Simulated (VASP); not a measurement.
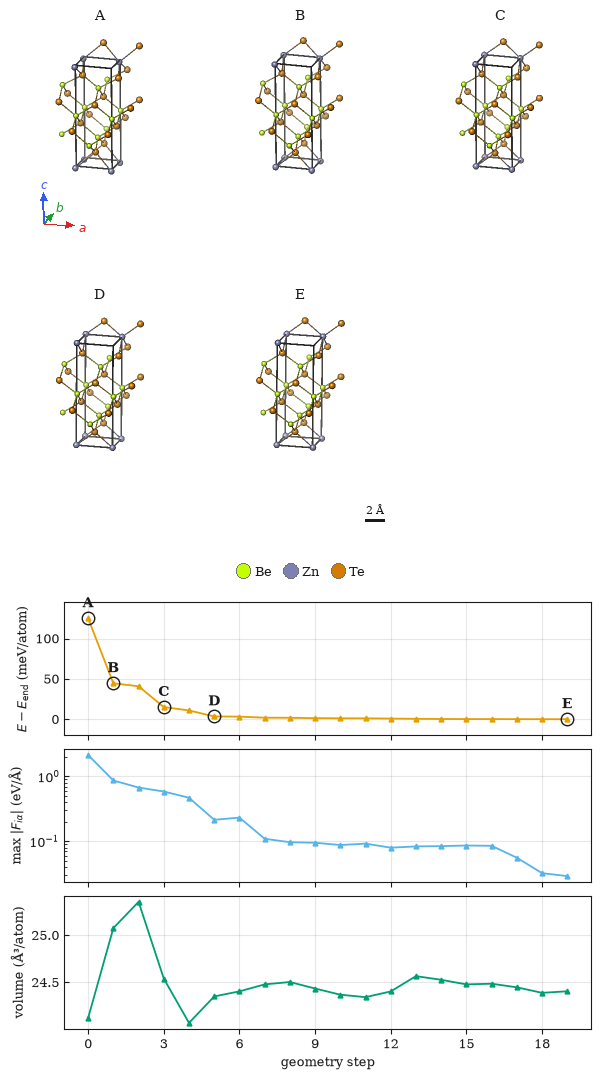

Frames of a relaxation of crystalline Be3ZnTe4 (a generated structure, set up in P1), marked on the history of the run. A ball-and-stick model of the cell of the calculation, reduced to other axes, seen slightly off an axis. Lengths and directions refer to the drawn axes.

The run lets cell and atoms move.

These are results of Kohn-Sham DFT of a periodic cell, PBE, VASP PAW PBE potentials, recommended in VASP, not measurements.

Input file:
```
SYSTEM = Be3ZnTe4
ALGO     = Fast           ! electronic algorithm
EDIFF    = 1E-5           ! SCF threshold, eV
EDIFFG   = -0.03          ! ionic threshold
ENCUT    = 520            ! plane-wave cutoff, eV
GGA      = PE             ! functional
IBRION   = 2              ! ionic algorithm
ISIF     = 3              ! what is computed and relaxed
ISMEAR   = 0              ! smearing method
ISYM     = 0            
LASPH    = .True.         ! aspherical terms in the spheres
LCHARG   = .False.        ! write CHGCAR
LREAL    = Auto         
LWAVE    = .False.        ! write WAVECAR
NELM     = 80             ! most SCF steps
NSW      = 110            ! ionic steps
PREC     = Normal         ! precision mode
SIGMA    = 0.05           ! smearing width, eV
```

Run as
```bash
cat potpaw_PBE.64/Be/POTCAR potpaw_PBE.64/Zn/POTCAR potpaw_PBE.64/Te/POTCAR > POTCAR
mpirun -np 1 vasp_std > vasp.out
```

What happens along the run?

Answer. The energy falls by 125 meV per atom in 19 geometry steps. The largest force component goes from 2.1 to 0.029 eV/Å. Pressure: 1.81 GPa at the start and 0.02 GPa at the end. The Zn atom moves most relative to the cell: 0.30 Å along [3 0 2]. Largest moves by element: Zn 0.30 Å, Te 0.23 Å, Be 0.13 Å. The drawn cell changes as follows: a 4.070 → 4.105 Å (+0.9 %), b 4.135 → 4.106 Å (−0.7 %), c 11.479 → 11.583 Å (+0.9 %), α 91.8° → 90.1°, β 91.8° → 90.0°, γ 90.7° → 90.0°; the volume changes by +1.2 %. Near-neighbour distances that change, for instance: Te–Zn 3.018 → 2.635 Å, Te–Zn 2.378 → 2.632 Å, Be–Te 2.257 → 2.470 Å, Be–Te 2.622 → 2.482 Å. Bond angles that change, for instance: Be–Te–Zn 97.1° → 109.9°, Zn–Te–Zn 89.8° → 102.4°, Te–Zn–Te 89.8° → 102.4°. The space group stays P1 (No. 1). It ran on 1 thread of Intel(R) Xeon(R) Platinum 8488C (Sapphire Rapids), with other jobs on the host. From step 0 to 1: the Zn atom moves most (0.13 Å), volume +3.9 %, energy −80.5 meV per atom. From step 1 to 3: the Zn atom moves most (0.09 Å), volume −2.1 %, energy −29.5 meV per atom. From step 3 to 5: the Zn atom moves most (0.07 Å), volume −0.8 %, energy −11.6 meV per atom. From step 5 to 19: a Be atom moves most (0.10 Å), volume +0.2 %, energy −3.4 meV per atom.

```
step  E − E(0), meV/atom  largest force component, eV/Å  pressure, GPa  volume, Å³/atom
   0                0.00                         2.1439           1.81           24.122
   1              -80.49                         0.8678          -1.27           25.075
   2              -84.16                         0.6752          -1.73           25.354
   3             -109.96                         0.5865          -0.23           24.540
   4             -114.11                         0.4696           0.84           24.069
   5             -121.59                         0.2145           0.14           24.350
   6             -121.80                         0.2320           0.08           24.404
   7             -123.12                         0.1094          -0.08           24.478
   8             -123.20                         0.0967          -0.13           24.503
   9             -123.67                         0.0949          -0.02           24.434
  10             -123.89                         0.0875           0.12           24.368
  11             -123.91                         0.0920           0.23           24.343
  12             -124.22                         0.0796           0.09           24.403
  13             -124.49                         0.0833          -0.24           24.566
  14             -124.75                         0.0841          -0.23           24.526
  15             -124.83                         0.0860          -0.06           24.478
  16             -124.83                         0.0851          -0.07           24.485
  17             -124.93                         0.0557          -0.05           24.447
  18             -124.96                         0.0322           0.06           24.388
  19             -125.01                         0.0290           0.02           24.405
```

Cost: the PBE cell relaxation behind this (8 atoms in its input) took 7.1 min on one MPI rank of Intel Xeon Platinum 8488C (Sapphire Rapids). The machine was shared with other jobs, which can slow a run.

Checking the settings:

The output of the VASP run above holds a warning:

```
You have a (more or less) 'small supercell' and for smaller cells
it is recommended to use the reciprocal-space projection scheme!
The real-space optimization is not efficient for small cells and it
is also less accurate ...
Therefore, set LREAL=.FALSE. in the INCAR file.
```

LREAL = Auto evaluates the projectors on a real-space grid. That approximation is meant to save time in large cells, and LREAL = .FALSE. avoids its error.

The run was repeated with this line in the INCAR, all else as before:

```
LREAL = .FALSE.
```

The warning no longer appears.

|  | first run | second run |
| --- | --- | --- |
| relaxed volume per atom (Å³) | 24.40 | 24.45 |
| relaxed length of the first cell vector (Å) | 4.106 | 4.107 |
| relaxed length of the second cell vector (Å) | 4.105 | 4.109 |
| relaxed length of the third cell vector (Å) | 11.583 | 11.591 |

Here the values hardly move, which could only be known by checking. The table's cell vectors are those of the input file, which needn't be the axes named or drawn above.

Both runs used VASP 6.6.1, the later one in a build with local bug fixes. The second took 295 s on one core of an Intel Xeon 6975P-C, on a shared host.
